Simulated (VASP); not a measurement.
Potential calculation, with input and output: AlGaSb2 (part 2 of 2)

AlGaSb2 (interface cell, 8 atoms in the cell); Kohn-Sham DFT of a periodic cell, LDA, VASP PAW LDA potentials, recommended, no spin polarisation (VASP 6.6.1); cutoff 220 eV, 3×2×2 k-mesh, Gaussian smearing of 0.05 eV. 

Geometry of the input (Å; fractional positions):
```
4.3566  0.0000  0.0000
0.0000  6.1611  0.0000
-0.0000  0.0000  8.7133
Al 0.0000  0.0000  0.0000
Al 0.5000  0.5000  0.2521
Sb 0.0000  0.2500  0.2521
Sb 0.5000  0.7500  -0.0000
Sb 0.0000  0.2500  0.7521
Sb 0.5000  0.7500  0.5043
Ga 0.0000  0.0000  0.5043
Ga 0.5000  0.5000  0.7521
```

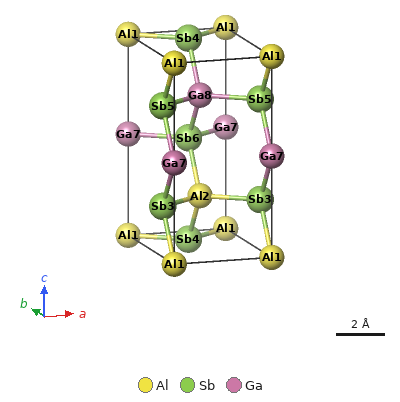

The structure as given in the input (ball-and-stick view of the cell of the calculation, seen slightly off an axis; atoms are numbered from 1 in the order of the input).

Parts of OUTCAR, continued
```
 k-point     2 :       0.3333    0.0000    0.0000
  band No.  band energies     occupation
      1     -10.7437      2.00000
      2     -10.7428      2.00000
      3     -10.7218      2.00000
      4     -10.7140      2.00000
      5     -10.7082      2.00000
      6     -10.7020      2.00000
      7     -10.6914      2.00000
      8     -10.6831      2.00000
      9     -10.6749      2.00000
     10     -10.6650      2.00000
     11      -5.8601      2.00000
     12      -4.6580      2.00000
     13      -4.6137      2.00000
     14      -4.5204      2.00000
     15      -1.7061      2.00000
     16      -1.2595      2.00000
     17      -0.7596      2.00000
     18       0.8972      2.00000
     19       1.0296      2.00000
     20       1.9940      2.00000
     21       1.9973      2.00000
     22       2.1763      2.00000
     23       2.1779      2.00000
     24       2.6396      2.00000
     25       2.7989      2.00000
     26       4.0507      2.00000
     27       5.8857      0.00000
     28       5.9438      0.00000
     29       6.2739      0.00000
     30       6.3578      0.00000
     31       6.5120      0.00000

 k-point     3 :       0.0000    0.5000    0.0000
  band No.  band energies     occupation
      1     -10.7375      2.00000
      2     -10.7356      2.00000
      3     -10.7155      2.00000
      4     -10.7135      2.00000
      5     -10.7109      2.00000
      6     -10.7006      2.00000
      7     -10.6837      2.00000
      8     -10.6734      2.00000
      9     -10.6664      2.00000
     10     -10.6557      2.00000
     11      -5.7794      2.00000
     12      -5.7679      2.00000
     13      -5.0338      2.00000
     14      -5.0268      2.00000
     15      -1.3850      2.00000
     16      -1.3802      2.00000
     17       0.8817      2.00000
     18       0.8825      2.00000
     19       3.0131      2.00000
     20       3.0157      2.00000
     21       3.0182      2.00000
     22       3.0192      2.00000
     23       3.5033      2.00000
     24       3.5056      2.00000
     25       3.5164      2.00000
     26       3.5210      2.00000
     27       5.1270      0.00000
     28       5.1567      0.00000
     29       6.0120      0.00000
     30       6.0320      0.00000
     31       7.3067      0.00000

 k-point     4 :       0.3333    0.5000    0.0000
  band No.  band energies     occupation
      1     -10.7350      2.00000
      2     -10.7342      2.00000
      3     -10.7135      2.00000
      4     -10.7089      2.00000
      5     -10.7041      2.00000
      6     -10.6956      2.00000
      7     -10.6772      2.00000
      8     -10.6727      2.00000
      9     -10.6670      2.00000
     10     -10.6621      2.00000
     11      -5.2873      2.00000
     12      -5.2774      2.00000
     13      -4.5514      2.00000
     14      -4.5483      2.00000
     15      -1.4814      2.00000
     16      -1.4727      2.00000
     17      -0.6181      2.00000
     18      -0.6078      2.00000
     19       1.2865      2.00000
     20       1.2886      2.00000
     21       2.3481      2.00000
     22       2.3499      2.00000
     23       3.1402      2.00000
     24       3.1404      2.00000
     25       3.3693      2.00000
     26       3.3699      2.00000
     27       5.8483      0.00000
     28       5.8607      0.00000
     29       7.5047      0.00000
     30       7.5241      0.00000
     31       8.0030      0.00000

 k-point     5 :       0.0000    0.0000    0.5000
  band No.  band energies     occupation
      1     -10.7469      2.00000
      2     -10.7332      2.00000
      3     -10.7213      2.00000
      4     -10.7134      2.00000
      5     -10.7061      2.00000
      6     -10.7000      2.00000
      7     -10.6951      2.00000
      8     -10.6818      2.00000
      9     -10.6784      2.00000
     10     -10.6646      2.00000
     11      -6.2638      2.00000
     12      -6.0060      2.00000
     13      -4.4168      2.00000
     14      -4.4062      2.00000
     15      -1.8122      2.00000
     16      -1.0941      2.00000
     17       1.1140      2.00000
     18       1.1390      2.00000
     19       1.5202      2.00000
     20       1.9725      2.00000
     21       2.5178      2.00000
     22       2.5607      2.00000
     23       3.2276      2.00000
     24       3.3123      2.00000
     25       4.1956      2.00000
     26       4.3613      2.00000
     27       5.9268      0.00000
     28       5.9727      0.00000
     29       6.2259      0.00000
     30       6.7079      0.00000
     31       7.8164      0.00000

 k-point     6 :       0.3333    0.0000    0.5000
  band No.  band energies     occupation
      1     -10.7392      2.00000
      2     -10.7374      2.00000
      3     -10.7179      2.00000
      4     -10.7101      2.00000
      5     -10.7037      2.00000
      6     -10.6973      2.00000
      7     -10.6874      2.00000
      8     -10.6781      2.00000
      9     -10.6733      2.00000
     10     -10.6624      2.00000
     11      -5.5802      2.00000
     12      -5.3770      2.00000
     13      -4.3896      2.00000
     14      -4.3599      2.00000
     15      -1.8115      2.00000
     16      -1.1203      2.00000
     17       0.0703      2.00000
     18       0.4974      2.00000
     19       1.3360      2.00000
     20       1.3748      2.00000
     21       1.7757      2.00000
     22       1.7980      2.00000
     23       2.6520      2.00000
     24       2.6949      2.00000
     25       2.7841      2.00000
     26       2.8145      2.00000
     27       5.7428      0.00000
     28       6.0068      0.00000
     29       6.9508      0.00000
     30       7.1714      0.00000
     31       7.7000      0.00000

 k-point     7 :       0.0000    0.5000    0.5000
  band No.  band energies     occupation
      1     -10.7339      2.00000
      2     -10.7316      2.00000
      3     -10.7187      2.00000
      4     -10.7137      2.00000
      5     -10.7114      2.00000
      6     -10.7084      2.00000
      7     -10.6862      2.00000
      8     -10.6769      2.00000
      9     -10.6761      2.00000
     10     -10.6662      2.00000
     11      -5.5973      2.00000
     12      -5.5693      2.00000
     13      -5.3309      2.00000
     14      -5.3072      2.00000
     15      -0.5865      2.00000
     16      -0.5678      2.00000
     17       0.0351      2.00000
     18       0.0527      2.00000
     19       2.8340      2.00000
     20       2.8484      2.00000
     21       2.9986      2.00000
     22       3.0130      2.00000
     23       3.1788      2.00000
     24       3.2036      2.00000
     25       3.2878      2.00000
     26       3.3111      2.00000
     27       6.0974      0.00000
     28       6.1120      0.00000
     29       6.5494      0.00000
     30       6.5559      0.00000
     31       7.8332      0.00000

 k-point     8 :       0.3333    0.5000    0.5000
  band No.  band energies     occupation
      1     -10.7331      2.00000
      2     -10.7312      2.00000
      3     -10.7121      2.00000
      4     -10.7079      2.00000
      5     -10.6972      2.00000
      6     -10.6896      2.00000
      7     -10.6772      2.00000
      8     -10.6737      2.00000
      9     -10.6669      2.00000
     10     -10.6634      2.00000
     11      -5.0800      2.00000
     12      -5.0502      2.00000
     13      -4.8829      2.00000
     14      -4.8588      2.00000
     15      -1.2147      2.00000
     16      -1.1991      2.00000
     17      -0.4607      2.00000
     18      -0.4405      2.00000
     19       1.4174      2.00000
     20       1.4377      2.00000
     21       1.5042      2.00000
     22       1.5255      2.00000
     23       3.1715      2.00000
     24       3.1921      2.00000
     25       3.2259      2.00000
     26       3.2471      2.00000
     27       6.4617      0.00000
     28       6.4772      0.00000
     29       6.9056      0.00000
     30       6.9172      0.00000
     31       8.5986      0.00000

------------------------ aborting loop because EDIFF is reached ----------------------------------------

  FORCE on cell =-STRESS in cart. coord.  units (eV):
  Direction    XX          YY          ZZ          XY          YZ          ZX
  --------------------------------------------------------------------------------------
  -------------------------------------------------------------------------------------
  Total       -8.4310702    -11.6613945     -9.5740264      0.0000000     -0.0106333      0.0000000
  in kB      -57.7569823    -79.8862940    -65.5867947      0.0000000     -0.0728436      0.0000000
  external PRESSURE =     -67.7433570 kB  Pullay stress =       0.0000000 kB

 VOLUME and BASIS-vectors are now :
 -----------------------------------------------------------------------------
  energy-cutoff  :      220.00
  volume of cell :      233.88
      direct lattice vectors                 reciprocal lattice vectors
     4.356573593  0.000000000  0.000000000     0.229538186  0.000000000  0.000000000
     0.000000000  6.161125460  0.000000000     0.000000000  0.162308008  0.000000000
     0.000000000  0.000000000  8.713320500     0.000000000  0.000000000  0.114766810

 POSITION                                       TOTAL-FORCE (eV/Angst)
 -----------------------------------------------------------------------------------
      0.00000      0.00000      0.00000         0.000000     -0.015134      0.111040
      2.17829      3.08056      2.19693         0.000000      0.058251      0.020682
      0.00000      1.54028      2.19693         0.000000     -0.134084      0.104792
      2.17829      4.62084      0.00000         0.000000     -0.061907      0.036154
      0.00000      1.54028      6.55359         0.000000      0.133670     -0.134294
      2.17829      4.62084      4.39387         0.000000      0.048508     -0.030072
      0.00000      0.00000      4.39387         0.000000      0.014897     -0.076582
      2.17829      3.08056      6.55359         0.000000     -0.044201     -0.031720
 -----------------------------------------------------------------------------------
    total drift:                                0.000000     -0.000189      0.003381

  FREE ENERGIE OF THE ION-ELECTRON SYSTEM (eV)
  ---------------------------------------------------
  free  energy   TOTEN  =       -35.0286796196 eV

  energy  without entropy=      -35.0286796195  energy(sigma->0) =      -35.02867962
```

CONTCAR
```
AlGaSb2
   1.00000000000000
     4.3565735925000002    0.0000000000000000    0.0000000000000000
     0.0000000000000000    6.1611254600000001    0.0000000000000000
     0.0000000000000000    0.0000000000000000    8.7133204998000000
  Al              Sb              Ga
     2     4     2
Direct
     0.0000000000000000    0.0000000000000000    0.0000000000000000
     0.5000000000000000    0.5000000000000000    0.2521349991000008
     0.0000000000000000    0.2500000000000000    0.2521349991000008
     0.5000000000000000    0.7500000000000000    0.0000000000000000
     0.0000000000000000    0.2500000000000000    0.7521349991000008
     0.5000000000000000    0.7500000000000000    0.5042699982000016
     0.0000000000000000    0.0000000000000000    0.5042699982000016
     0.5000000000000000    0.5000000000000000    0.7521349991000008

  0.00000000E+00  0.00000000E+00  0.00000000E+00
  0.00000000E+00  0.00000000E+00  0.00000000E+00
  0.00000000E+00  0.00000000E+00  0.00000000E+00
  0.00000000E+00  0.00000000E+00  0.00000000E+00
  0.00000000E+00  0.00000000E+00  0.00000000E+00
  0.00000000E+00  0.00000000E+00  0.00000000E+00
  0.00000000E+00  0.00000000E+00  0.00000000E+00
  0.00000000E+00  0.00000000E+00  0.00000000E+00
```

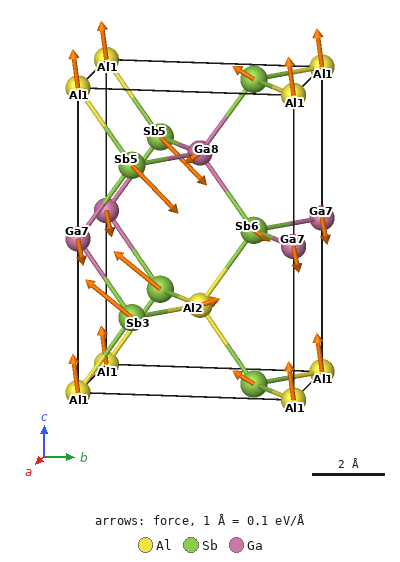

Forces on the atoms as orange arrows (ball-and-stick view of the cell of the calculation, seen slightly off an axis; atoms are numbered from 1 in the order of the input). The largest act on Sb5 (0.19 eV/Å); Sb3 (0.17 eV/Å); Al1 (0.11 eV/Å); Ga7 (0.08 eV/Å), among others. The geometry is not a stationary point of this energy.

Key numbers

```json
{"quantity": "outcome", "value": "converged"}
{"quantity": "electrons treated", "value": "52"}
{"quantity": "free energy", "value": "−35.0287 eV"}
{"quantity": "Fermi energy of the self-consistent step", "value": "4.747 eV"}
{"quantity": "gap on the k-point mesh", "value": "0.48 eV"}
{"quantity": "largest force (length of the vector)", "value": "0.189 eV/Å"}
{"quantity": "hardware", "value": "2 threads of Intel Xeon (Granite Rapids), 96 GiB of memory available, shared host"}
{"quantity": "wall time", "value": "5.5 s (CPU time 10 s)"}
{"quantity": "peak memory", "value": "0.14 GiB"}
```

A second look at the settings:

A setting needs another look in the VASP run above. ENCUT = 220 eV lies below the default cutoff (ENMAX) of the Ga_d potential. An incomplete basis shows most in the stress, where it acts as a false pressure (Pulay stress), and so also in a relaxed cell. The usual choice for stresses is about 1.3 times the largest ENMAX.

So the calculation was run again with this line in the INCAR, all else as before:

```
ENCUT = 380
```

|  | first run | second run |
| --- | --- | --- |
| pressure (GPa) | -6.77 | -1.76 |
| gap on the k mesh (eV) | 0.48 | 0.49 |
| largest force on an atom (eV/Å) | 0.189 | 0.179 |

With the change the pressure rises by 5.01 GPa. As far as this setting goes, the second run's values are the better ones. The other settings and the input cell are as before, and weren't tested.

Both runs used VASP 6.6.1, the later one in a build with local bug fixes that don't change this comparison. The second took 33 s on one core of an Intel Xeon Platinum 8259CL, on a shared host.

The run was launched with:

```sh
cat potpaw_LDA.64/Al/POTCAR potpaw_LDA.64/Sb/POTCAR potpaw_LDA.64/Ga_d/POTCAR > POTCAR
mpirun -np 2 vasp_std > vasp.out
```
